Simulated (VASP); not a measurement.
AlIn$_{3}$N$_{4}$: geometry relaxation (part 5 of 5)

The same run, continued: AlIn$_{3}$N$_{4}$ (8 atoms in the cell); Kohn-Sham DFT of a periodic cell, LDA, VASP PAW LDA potentials, recommended, no spin polarisation (VASP 6.6.1); cutoff 300 eV, 5×3×5 k-mesh, Gaussian smearing of 0.02 eV. 

Geometry of the input (Å; fractional positions):
```
-3.4433  0.0000  0.0000
0.0000  5.9640  0.0000
1.7217  -2.9820  -5.5594
Al 0.7498  0.4164  0.4995
In 0.2498  0.9164  0.4995
In 0.9998  0.3331  0.9995
In 0.4998  0.8331  0.9995
N  0.5602  0.2269  0.1205
N  0.0602  0.7269  0.1205
N  0.8102  0.1436  0.6205
N  0.3102  0.6436  0.6205
```

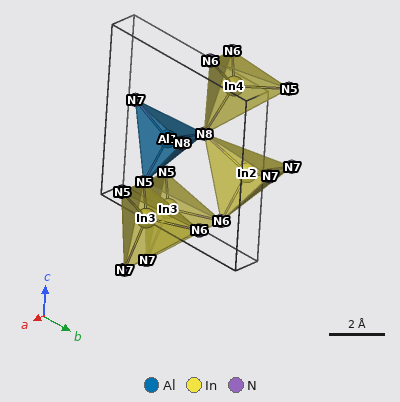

*The geometry at step 24, counting from 0 (polyhedral view of the cell of the calculation, seen slightly off an axis; polyhedra are completed across the faces of the cell; atoms are numbered from 1 in the order of the input).*

Trajectory as extended XYZ, continued
```
8
Lattice="-3.3119 0.0000 0.0000 0.0000 5.7506 -0.0171 1.6560 -2.8593 -5.3845" Properties=species:S:1:pos:R:3:forces:R:3 step=20 energy=-53.75701
Al   -1.6560    0.9438   -2.6915    0.0000   0.0006   0.0173
In    0.0000    3.8696   -2.7091    0.0000  -0.0032  -0.0031
In    0.0000    1.9022   -0.0704    0.0000  -0.0140   0.0087
In    0.0000    1.9506   -5.2983    0.0000  -0.0288   0.0151
N    -1.6560    0.9172   -0.8380    0.0000  -0.0025   0.0017
N     0.0000    3.8615   -0.6553    0.0000  -0.0077  -0.0107
N    -1.6560   -0.7943   -3.3606    0.0000   0.0265  -0.0114
N     0.0000    1.7816   -3.1873    0.0000   0.0292  -0.0175
8
Lattice="-3.3114 0.0000 0.0000 0.0000 5.7508 -0.0153 1.6557 -2.8611 -5.3851" Properties=species:S:1:pos:R:3:forces:R:3 step=22 energy=-53.75718
Al   -1.6557    0.9435   -2.6906    0.0000   0.0071   0.0227
In    0.0000    3.8702   -2.7083    0.0000  -0.0045  -0.0056
In    0.0000    1.9011   -0.0699    0.0000  -0.0134  -0.0003
In    0.0000    1.9473   -5.2969    0.0000  -0.0316   0.0143
N    -1.6557    0.9155   -0.8370    0.0000  -0.0002  -0.0014
N     0.0000    3.8602   -0.6552    0.0000  -0.0021   0.0008
N    -1.6557   -0.7934   -3.3616    0.0000   0.0207  -0.0060
N     0.0000    1.7822   -3.1854    0.0000   0.0240  -0.0245
8
Lattice="-3.3098 0.0000 0.0000 0.0000 5.7517 -0.0120 1.6549 -2.8646 -5.3852" Properties=species:S:1:pos:R:3:forces:R:3 step=23 energy=-53.75736
Al   -1.6549    0.9432   -2.6880    0.0000   0.0239   0.0192
In    0.0000    3.8716   -2.7066    0.0000   0.0023  -0.0161
In    0.0000    1.8989   -0.0687    0.0000  -0.0020  -0.0231
In    0.0000    1.9404   -5.2929    0.0000  -0.0230  -0.0031
N    -1.6549    0.9125   -0.8352    0.0000  -0.0085   0.0026
N     0.0000    3.8582   -0.6551    0.0000  -0.0005   0.0278
N    -1.6549   -0.7909   -3.3630    0.0000   0.0044   0.0145
N     0.0000    1.7845   -3.1820    0.0000   0.0034  -0.0219
8
Lattice="-3.3096 0.0000 0.0000 0.0000 5.7530 -0.0115 1.6548 -2.8657 -5.3870" Properties=species:S:1:pos:R:3:forces:R:3 step=24 energy=-53.75747
Al   -1.6548    0.9439   -2.6879    0.0000   0.0216   0.0148
In    0.0000    3.8730   -2.7077    0.0000   0.0059  -0.0048
In    0.0000    1.8985   -0.0689    0.0000   0.0042  -0.0162
In    0.0000    1.9387   -5.2939    0.0000  -0.0115  -0.0064
N    -1.6548    0.9116   -0.8349    0.0000  -0.0144   0.0020
N     0.0000    3.8583   -0.6553    0.0000  -0.0050   0.0168
N    -1.6548   -0.7899   -3.3644    0.0000   0.0006   0.0113
N     0.0000    1.7859   -3.1827    0.0000  -0.0014  -0.0175
8
Lattice="-3.3095 0.0000 0.0000 0.0000 5.7542 -0.0112 1.6548 -2.8666 -5.3886" Properties=species:S:1:pos:R:3:forces:R:3 step=25 energy=-53.75750
Al   -1.6548    0.9446   -2.6879    0.0000   0.0194   0.0109
In    0.0000    3.8743   -2.7087    0.0000   0.0092   0.0052
In    0.0000    1.8982   -0.0692    0.0000   0.0098  -0.0100
In    0.0000    1.9373   -5.2948    0.0000  -0.0016  -0.0094
N    -1.6548    0.9109   -0.8348    0.0000  -0.0196   0.0014
N     0.0000    3.8584   -0.6554    0.0000  -0.0090   0.0071
N    -1.6548   -0.7891   -3.3657    0.0000  -0.0026   0.0086
N     0.0000    1.7872   -3.1833    0.0000  -0.0056  -0.0138
8
Lattice="-3.3092 0.0000 0.0000 0.0000 5.7527 -0.0119 1.6546 -2.8652 -5.3882" Properties=species:S:1:pos:R:3:forces:R:3 step=27 energy=-53.75756
Al   -1.6546    0.9461   -2.6870    0.0000   0.0057  -0.0066
In    0.0000    3.8746   -2.7094    0.0000   0.0106   0.0059
In    0.0000    1.8976   -0.0701    0.0000  -0.0074   0.0113
In    0.0000    1.9362   -5.2951    0.0000   0.0041  -0.0005
N    -1.6546    0.9092   -0.8345    0.0000  -0.0066   0.0006
N     0.0000    3.8566   -0.6557    0.0000  -0.0003  -0.0086
N    -1.6546   -0.7875   -3.3654    0.0000  -0.0016  -0.0012
N     0.0000    1.7877   -3.1841    0.0000  -0.0045  -0.0009
8
Lattice="-3.3096 0.0000 0.0000 0.0000 5.7528 -0.0125 1.6548 -2.8647 -5.3875" Properties=species:S:1:pos:R:3:forces:R:3 step=28 energy=-53.75758
Al   -1.6548    0.9468   -2.6868    0.0000   0.0017  -0.0082
In    0.0000    3.8755   -2.7095    0.0000   0.0081  -0.0006
In    0.0000    1.8975   -0.0702    0.0000  -0.0056   0.0052
In    0.0000    1.9367   -5.2950    0.0000   0.0013  -0.0017
N    -1.6548    0.9088   -0.8345    0.0000  -0.0005   0.0015
N     0.0000    3.8566   -0.6563    0.0000  -0.0023  -0.0013
N    -1.6548   -0.7870   -3.3650    0.0000  -0.0010   0.0016
N     0.0000    1.7881   -3.1842    0.0000  -0.0016   0.0034
```

Summary

```json
{"quantity": "outcome", "value": "converged"}
{"quantity": "space group (tolerance 0.01 Å)", "value": "Cm (8)"}
{"quantity": "electrons treated", "value": "62"}
{"quantity": "free energy", "value": "−53.7576 eV"}
{"quantity": "gap on the k-point mesh", "value": "0.65 eV"}
{"quantity": "pressure", "value": "0.02 GPa"}
{"quantity": "final volume", "value": "102.69 Å³"}
{"quantity": "largest force (length of the vector) at the end", "value": "0.008 eV/Å"}
{"quantity": "final cell", "value": "a = 3.310 Å, b = 5.753 Å, c = 6.322 Å, α = 116.82°, β = 105.17°, γ = 90.00°"}
{"quantity": "wall time", "value": "3.3 min (CPU time 6.5 min)"}
{"quantity": "peak memory", "value": "0.16 GiB"}
```

Notes

The volume changed by more than 5 % on the plane waves of the start, so the result carries a basis error; a second relaxation from the end is advised.

Hardware: 2 MPI ranks of Intel Xeon Platinum 8559C (Emerald Rapids). The host was shared with other jobs.

Checking the settings:

A setting needs another look in the VASP run above. ENCUT = 300 eV lies below the default cutoff (ENMAX) of the N potential. An incomplete basis shows most in the stress, where it acts as a false pressure (Pulay stress), and so also in a relaxed cell. The usual choice for stresses is about 1.3 times the largest ENMAX.

So the calculation was run again with this line in the INCAR, and nothing else changed:

```
ENCUT = 520
```

|  | first run | second run |
| --- | --- | --- |
| relaxed volume per atom (Å³) | 12.84 | 13.77 |
| relaxed length of the first cell vector (Å) | 3.310 | 3.391 |
| relaxed length of the second cell vector (Å) | 5.753 | 5.888 |
| relaxed length of the third cell vector (Å) | 6.322 | 6.468 |
| gap on the k mesh (eV) | 0.65 | 0.49 |

With the change the relaxed volume per atom grows by 0.93 Å³ (7.2 %) and the gap falls by 0.16 eV. As far as this setting goes, the second run's values are the better ones. The other settings and the input cell are as before, and weren't tested.

Both runs used VASP 6.6.1, the later one in a build with local bug fixes that don't change this comparison. The second took 12 min on one core of an Intel Xeon 6975P-C, on a shared host.

The run was started with:

```sh
cat potpaw_LDA.64/Al/POTCAR potpaw_LDA.64/In_d/POTCAR potpaw_LDA.64/N/POTCAR > POTCAR
mpirun -np 2 vasp_std > vasp.out
```
